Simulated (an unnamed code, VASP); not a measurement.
# Cross-check of SrTiO3 (Tausonite) between VASP and the unnamed code

Aim: how closely do two programs agree when they are given the same cell, functional and k mesh?

Program: the unnamed code. Level of theory: plane waves, with VASP 6.6.1 beside it; G0W0 gap at PBE. Results are calculated unless marked as measured.

### Step 1. Starting point

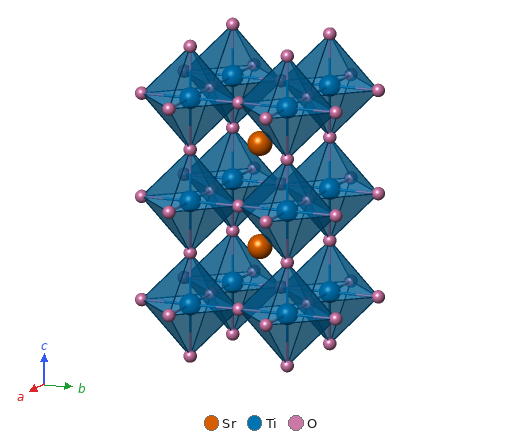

The cell as given, slightly off an axis (strontium orange, titanium blue, oxygen pink). 1×1×2 cells are drawn. Some periodic images of atoms are drawn too.

### Step 2. VASP: G0W0 gap, PBE

Quasiparticle shifts depend on high empty states and on the cores, so they are the hardest test of two PAW sets.

Lines of VASP's logs that name or quote its potential files are left out.

The input, INCAR:

```
SYSTEM = SrTiO3
PREC = Accurate
ENCUT = 440
ISMEAR = 0
SIGMA = 0.01
LREAL = .FALSE.
GGA = PE
NBANDS = 184
LASPH = .TRUE.
ALGO = EVGW0
NELMGW = 1
ENCUTGW = 120
NOMEGA = 48
PRECFOCK = Fast
NBANDSGW = 32
LWAVE = .FALSE.
LCHARG = .FALSE.
```

The input, POSCAR:

```
SrTiO3
1.0
    3.9818735631      0.0000000000      0.0000000000
    0.0000000000      3.9818735631      0.0000000000
    0.0000000000      0.0000000000      3.9818735631
Sr Ti O
1 1 3
Direct
    0.5000000000      0.5000000000      0.5000000000
    0.0000000000      0.0000000000      0.0000000000
    0.5000000000      0.0000000000      0.0000000000
    0.0000000000      0.5000000000      0.0000000000
    0.0000000000      0.0000000000      0.5000000000
```

The input, KPOINTS:

```
Automatic mesh
0
Gamma
4 4 4
0 0 0
```

The projector-augmented-wave data sets are Sr_sv_GW, Ti_sv_GW and O_GW (PBE family, release 64).

Launch:

```sh
mpirun -np 8 vasp_std
```

Numbers of over 12 decimals in the logs are rounded to 6 here.

The program printed:

```text
[banner, memory and clock lines left out]
running    8 mpi-ranks, on    1 nodes
 distrk:  each k-point on    8 cores,    1 groups
 distr:  one band on    1 cores,    8 groups

 POSCAR found type information on POSCAR SrTiO
 POSCAR found :  3 types and       5 ions
|                                                                             |
|           W    W    AA    RRRRR   N    N  II  N    N   GGGG   !!!           |
|           W    W   A  A   R    R  NN   N  II  NN   N  G    G  !!!           |
|           W    W  A    A  R    R  N N  N  II  N N  N  G       !!!           |
|           W WW W  AAAAAA  RRRRR   N  N N  II  N  N N  G  GGG   !            |
|           WW  WW  A    A  R   R   N   NN  II  N   NN  G    G                |
|           W    W  A    A  R    R  N    N  II  N    N   GGGG   !!!           |
|                                                                             |
|     For optimal performance we recommend to set                             |
|       NCORE = 2 up to number-of-cores-per-socket                            |
|     NCORE specifies how many cores store one orbital (NPAR=cpu/NCORE).      |
|     This setting can greatly improve the performance of VASP for DFT.       |
|     The default, NCORE=1 might be grossly inefficient on modern             |
|     multi-core architectures or massively parallel machines. Do your [...]  |
|     Unfortunately you need to use the default for GW and RPA                |
|     calculations (for HF NCORE is supported but not extensively tested      |
|     yet).                                                                   |
|                                                                             |

|                                                                             |
|           W    W    AA    RRRRR   N    N  II  N    N   GGGG   !!!           |
|           W    W   A  A   R    R  NN   N  II  NN   N  G    G  !!!           |
|           W    W  A    A  R    R  N N  N  II  N N  N  G       !!!           |
|           W WW W  AAAAAA  RRRRR   N  N N  II  N  N N  G  GGG   !            |
|           WW  WW  A    A  R   R   N   NN  II  N   NN  G    G                |
|           W    W  A    A  R    R  N    N  II  N    N   GGGG   !!!           |
|                                                                             |
|     The default for ENCUTGWSOFT is different in this version of VASP.       |
|     please manually set ENCUTGWSOFT =120 in the INCAR file.                 |
|                                                                             |

 LDA part: xc-table for (Slater+PW92), standard interpolation
 found WAVECAR, reading the header
 POSCAR, INCAR and KPOINTS ok, starting setup
 FFT: planning ... GRIDC
 FFT: planning ... GRID_SOFT
 FFT: planning ... GRID
 reading WAVECAR
 the WAVECAR file was read successfully
 initial charge from wavefunction

 The Fermi energy was updated, please check that it is located mid-gap
 values below the HOMO (VB) or above the LUMO (CB) will cause erroneous energies
 E-fermi :   5.3830

 calculate exact exchange contribution
 the WAVEDER file was read successfully
|                                                                             |
|           W    W    AA    RRRRR   N    N  II  N    N   GGGG   !!!           |
|           W    W   A  A   R    R  NN   N  II  NN   N  G    G  !!!           |
|           W    W  A    A  R    R  N N  N  II  N N  N  G       !!!           |
|           W WW W  AAAAAA  RRRRR   N  N N  II  N  N N  G  GGG   !            |
|           WW  WW  A    A  R   R   N   NN  II  N   NN  G    G                |
|           W    W  A    A  R    R  N    N  II  N    N   GGGG   !!!           |
|                                                                             |
|     Automatic setting of frequency mesh for GW failed. Frequency mesh       |
|     properly not suitable for determining QP energies. Consider             |
|     increasing number of kpoints.                                           |
|                                                                             |

energies w=
    0.000    0.000    0.854    0.000    1.703    0.000    2.547    0.000
    3.380    0.000    4.201    0.000    5.008    0.000    5.801    0.000
    6.579    0.000    7.342    0.000    8.092    0.000    8.829    0.000
    9.556    0.000   10.275    0.000   10.987    0.000   11.696    0.000
   12.404    0.000   13.114    0.000   13.830    0.000   14.554    0.000
   15.291    0.000   16.045    0.000   16.820    0.000   17.623    0.000
   18.457    0.000   19.330    0.000   20.252    0.000   21.228    0.000
   22.273    0.000   23.399    0.000   24.620    0.000   25.960    0.000
   27.440    0.000   29.092    0.000   30.959    0.000   33.093    0.000
   35.565    0.000   38.471    0.000   41.948    0.000   46.191    0.000
   51.495    0.000   58.318    0.000   67.423    0.000   80.174    0.000
   99.272    0.000  130.925    0.000  193.304    0.000  372.102    0.000
 responsefunction array rank=     200
 LDA part: xc-table for (Slater+PW92), standard interpolation

 allocating   6 responsefunctions rank=   200
 shmem allocating  48 responsefunctions rank=   200
 response function shared by NCSHMEM nodes    1
 Doing            6  frequencies on each core in blocks of           48
NQ=   1    0.0000    0.0000    0.0000,
|.........|.........|.........|.........|.........|.........|.........|.........
 performed        537000 updates of chi_q(r,r)
 total number of BLAS operations        137.80 Gflops
NQ=   2    0.2500    0.0000    0.0000,
|.........|.........|.........|.........|.........|.........|.........|.........
 performed       1451000 updates of chi_q(r,r)
 total number of BLAS operations        404.68 Gflops
NQ=   3    0.5000    0.0000    0.0000,
|.........|.........|.........|.........|.........|.........|.........|.........
 performed       2165000 updates of chi_q(r,r)
 total number of BLAS operations        615.32 Gflops
NQ=   4    0.2500    0.2500    0.0000,
|.........|.........|.........|.........|.........|.........|.........|.........
 performed       3244000 updates of chi_q(r,r)
 total number of BLAS operations        950.41 Gflops
NQ=   5    0.5000    0.2500    0.0000,
|.........|.........|.........|.........|.........|.........|.........|.........
 performed       4323000 updates of chi_q(r,r)
 total number of BLAS operations       1262.11 Gflops
NQ=   6    0.5000    0.5000    0.0000,
|.........|.........|.........|.........|.........|.........|.........|.........
 performed       5025000 updates of chi_q(r,r)
 total number of BLAS operations       1477.99 Gflops
NQ=   7    0.2500    0.2500    0.2500,
|.........|.........|.........|.........|.........|.........|.........|.........
 performed       5868000 updates of chi_q(r,r)
 total number of BLAS operations       1706.53 Gflops
NQ=   8    0.5000    0.2500    0.2500,
|.........|.........|.........|.........|.........|.........|.........|.........
 performed       6876000 updates of chi_q(r,r)
 total number of BLAS operations       1973.81 Gflops
NQ=   9    0.5000    0.5000    0.2500,
|.........|.........|.........|.........|.........|.........|.........|.........
 performed       7766000 updates of chi_q(r,r)
 total number of BLAS operations       2215.10 Gflops
NQ=  10    0.5000    0.5000    0.5000,
|.........|.........|.........|.........|.........|.........|.........|.........
 performed       8303000 updates of chi_q(r,r)
 total number of BLAS operations       2325.20 Gflops
 resolving degeneracies of screened two electron integrals

 calculate QP shifts <psi_nk| G(iteration)W_0 |psi_nk>: iteration 1
 entering main loop
```

Hardware: 8 MPI ranks of Intel Xeon Platinum 8488C (Sapphire Rapids), shared host.

From OUTCAR (step 2):

```text
ion  position               nearest neighbor table
   1  0.500  0.500  0.500-
   2  0.000  0.000  0.000-   3 1.99   4 1.99   5 1.99   5 1.99   4 1.99   3 1.99
   3  0.500  0.000  0.000-   2 1.99   2 1.99
   4  0.000  0.500  0.000-   2 1.99   2 1.99
   5  0.000  0.000  0.500-   2 1.99   2 1.99

  LATTYP: Found a simple cubic cell.
 ALAT       =     3.9818735631

 Subroutine GETGRP returns: Found 48 space group operations
 (whereof 48 operations were pure point group operations)

The static configuration has the point symmetry O_h .

 Found     10 irreducible k-points:

   k-points           NKPTS =     10   k-points in BZ     NKDIM =     64   number of bands    NBANDS=    184

   dimension x,y,z NGX =    28 NGY =   28 NGZ =   28
   dimension x,y,z NGXF=    56 NGYF=   56 NGZF=   56

   ENCUT  =  440.0 eV  32.34 Ry    5.69 a.u.   6.81  6.81  6.81*2*pi/ulx,y,z

   NELECT =      40.0000    total number of electrons

  energy-cutoff  :      440.00
  volume of cell :       63.13
      direct lattice vectors                 reciprocal lattice vectors
     3.981873563  0.000000000  0.000000000     0.251138060  0.000000000  0.000000000
     0.000000000  3.981873563  0.000000000     0.000000000  0.251138060  0.000000000
     0.000000000  0.000000000  3.981873563     0.000000000  0.000000000  0.251138060

 k-points in reciprocal lattice and weights: Automatic mesh
   0.00000000  0.00000000  0.00000000       0.016
   0.25000000  0.00000000  0.00000000       0.094
   0.50000000  0.00000000  0.00000000       0.047
   0.25000000  0.25000000  0.00000000       0.188
   0.50000000  0.25000000  0.00000000       0.188
   0.50000000  0.50000000  0.00000000       0.047
   0.25000000  0.25000000  0.25000000       0.125
   0.50000000  0.25000000  0.25000000       0.188
   0.50000000  0.50000000  0.25000000       0.094
   0.50000000  0.50000000  0.50000000       0.016

 E-fermi :   5.3830

 QP shifts <psi_nk| G(iteration)W_0 |psi_nk>: iteration 1
 for sc-GW calculations column KS-energies equals QP-energies in previous step
 and V_xc(KS)=  KS-energies - (<T + V_ion + V_H > + <T+V_H+V_ion>^1  + <V_x>^1)
 k-point   1 :       0.0000    0.0000    0.0000
  band No.  KS-energies  QP-energies   sigma(KS)   V_xc(KS)     V^pw_x(r,r')   Z            occupation Imag(sigma)
    ...
     17       3.4290       2.9844     -19.2756     -18.6523     -23.9186       0.7132       2.0000       0.4540
     18       4.1267       3.8002     -20.5072     -20.0589     -24.9129       0.7282       2.0000       0.3771
     19       4.1267       3.8002     -20.5072     -20.0589     -24.9129       0.7282       2.0000       0.3771
     20       4.1267       3.8002     -20.5072     -20.0589     -24.9129       0.7282       2.0000       0.3771
     21       6.2568       7.6439     -16.5618     -18.4586     -10.6946       0.7313       0.0000      -0.3356
     22       6.2568       7.6439     -16.5618     -18.4586     -10.6946       0.7313       0.0000      -0.3356
     23       6.2568       7.6439     -16.5618     -18.4586     -10.6946       0.7313       0.0000      -0.3356
     24       8.4202      10.2200     -19.3393     -21.8329     -13.4822       0.7218       0.0000      -0.3470
    ...

 k-point   2 :       0.2500    0.0000    0.0000
  band No.  KS-energies  QP-energies   sigma(KS)   V_xc(KS)     V^pw_x(r,r')   Z            occupation Imag(sigma)
    ...
     17       2.8998       2.4465     -18.9081     -18.2789     -23.3585       0.7205       2.0000       0.4743
     18       3.0396       2.5345     -18.3874     -17.6840     -22.9342       0.7182       2.0000       0.4797
     19       3.9041       3.5586     -20.2877     -19.8127     -24.6684       0.7274       2.0000       0.3850
     20       3.9041       3.5586     -20.2877     -19.8127     -24.6684       0.7274       2.0000       0.3850
     21       6.3251       7.7316     -16.7476     -18.6808     -10.7954       0.7275       0.0000      -0.3428
     22       7.2186       8.6199     -17.8491     -19.8250     -12.1380       0.7092       0.0000      -0.3842
     23       7.2186       8.6199     -17.8491     -19.8250     -12.1380       0.7092       0.0000      -0.3842
     24       8.4241      10.2228     -19.3569     -21.8537     -13.4952       0.7204       0.0000      -0.3480
    ...

 k-point   3 :       0.5000    0.0000    0.0000
  band No.  KS-energies  QP-energies   sigma(KS)   V_xc(KS)     V^pw_x(r,r')   Z            occupation Imag(sigma)
    ...
     17       2.2995       1.8542     -18.3138     -17.6931     -22.5291       0.7173       2.0000       0.5297
     18       2.7069       2.1535     -17.7728     -17.0041     -22.2962       0.7199       2.0000       0.5111
     19       3.7794       3.4101     -20.1966     -19.6883     -24.6524       0.7266       2.0000       0.3938
     20       3.7794       3.4101     -20.1966     -19.6883     -24.6524       0.7266       2.0000       0.3938
     21       6.3963       7.8219     -16.9526     -18.9250     -10.9083       0.7227       0.0000      -0.3511
     22       7.9970       9.4871     -18.7364     -20.8754     -12.5837       0.6967       0.0000      -0.4748
     23       7.9970       9.4871     -18.7364     -20.8754     -12.5837       0.6967       0.0000      -0.4748
     24       8.4273      10.2257     -19.3650     -21.8644     -13.4987       0.7195       0.0000      -0.3487
    ...

 k-point   4 :       0.2500    0.2500    0.0000
  band No.  KS-energies  QP-energies   sigma(KS)   V_xc(KS)     V^pw_x(r,r')   Z            occupation Imag(sigma)
    ...
     17       2.8998       2.4132     -18.7024     -18.0256     -23.2499       0.7189       2.0000       0.4834
     18       3.2171       2.7709     -19.1436     -18.5217     -23.6868       0.7175       2.0000       0.4614
     19       3.4441       3.0998     -19.9443     -19.4712     -24.0557       0.7279       2.0000       0.3872
     20       3.8209       3.4203     -19.5788     -19.0205     -24.1576       0.7174       2.0000       0.4284
     21       7.1792       8.5925     -17.7460     -19.7373     -11.9052       0.7098       0.0000      -0.3879
     22       7.3052       8.7245     -18.0490     -20.0621     -12.2506       0.7050       0.0000      -0.3957
     23       7.5640       9.0005     -17.5541     -19.5905     -11.3144       0.7054       0.0000      -0.4350
     24       8.9952      10.7316     -19.3494     -21.7791     -13.4799       0.7146       0.0000      -0.3783
    ...

[... 4 further parts left out ...]
```

### Rerun on a finer frequency grid

The log of VASP's run of step 2 holds a warning that should have been acted on:

```text
 -----------------------------------------------------------------------------
|                                                                             |
|           W    W    AA    RRRRR   N    N  II  N    N   GGGG   !!!           |
|           W    W   A  A   R    R  NN   N  II  NN   N  G    G  !!!           |
|           W    W  A    A  R    R  N N  N  II  N N  N  G       !!!           |
|           W WW W  AAAAAA  RRRRR   N  N N  II  N  N N  G  GGG   !            |
|           WW  WW  A    A  R   R   N   NN  II  N   NN  G    G                |
|           W    W  A    A  R    R  N    N  II  N    N   GGGG   !!!           |
|                                                                             |
|     Automatic setting of frequency mesh for GW failed. Frequency mesh       |
|     properly not suitable for determining QP energies. Consider             |
|     increasing number of kpoints.                                           |
|                                                                             |
 -----------------------------------------------------------------------------
```

With NOMEGA = 48 and the range left to VASP, the grid reaches 372 eV, and near 10 eV its points lie 0.72 eV apart. Its first step, 0.85 eV, is too large beside a starting gap of 1.75 eV. The warning suggests more k points, but the grid itself can be refined on the same mesh. Unless CSHIFT is set, fewer frequencies also mean a wider broadening of the response, and a wide broadening shifts the quasiparticle levels.

The rerun takes more frequencies, sets the end of the grid's dense part (OMEGAMAX), and fixes CSHIFT so that grid and broadening can be tested one at a time. After a fresh ground state and empty bands, the GW step runs with these changes:

```diff
-NOMEGA = 48
+NOMEGA = 768
+MAXMEM = 1400
+OMEGAMAX = 30
+CSHIFT = 0.2
```

MAXMEM only caps each rank's memory. All runs of the test:

| run | NOMEGA | OMEGAMAX (eV) | CSHIFT (eV) | spacing near 10 eV (eV) | grid warning | gap (eV) |
| --- | --- | --- | --- | --- | --- | --- |
| first run | 48 | default | default | 0.72 | yes | 3.465 |
| the same again | 48 | default | default | 0.72 | yes | 3.464 |
| test | 192 | 30 | 0.4 | 0.31 | no | 3.247 |
| test | 192 | 30 | 0.2 | 0.31 | no | 3.192 |
| test | 384 | 30 | 0.2 | 0.15 | no | 3.234 |
| rerun | 768 | 30 | 0.2 | 0.08 | no | 3.232 |

Doubling the grid from 384 to 768 points moves the gap by 2 meV, and the warning is gone. Halving the broadening from 0.4 to 0.2 eV moves it by 54 meV. That leaves about 0.05 eV of doubt from the frequency integration. Differences are taken before rounding. The first run was on 8 MPI ranks of Intel Xeon Platinum 8488C (Sapphire Rapids), shared host. The new runs used another build of VASP 6.6.1, on 8 MPI ranks of AMD EPYC (Zen 3) in a virtual machine, shared host.

The quasiparticle gap on this mesh is 3.23 eV, not 3.46 eV: the first grid put it 0.23 eV (7 %) too high. The smallest direct gap goes from 3.84 to 3.61 eV. Anything else that rests on VASP's first quasiparticle levels still carries the first grid's error. The reruns keep the bands, response cutoff and k mesh of the first, so they say nothing about convergence in those.

[end of part 1 of 2]

[Lines on the potential files, build, host, timing and source positions are cut from VASP's logs without a mark.]

[Logs are printed without paths, hosts, clocks, repeated set-up lines and the standing remarks that a program may print on its own settings, such as how far it seeks lower states.]

[Hosts, paths, dates, database ids (printed as entryN), source tags and the programs' standing remarks are cut or masked in the printed files.]
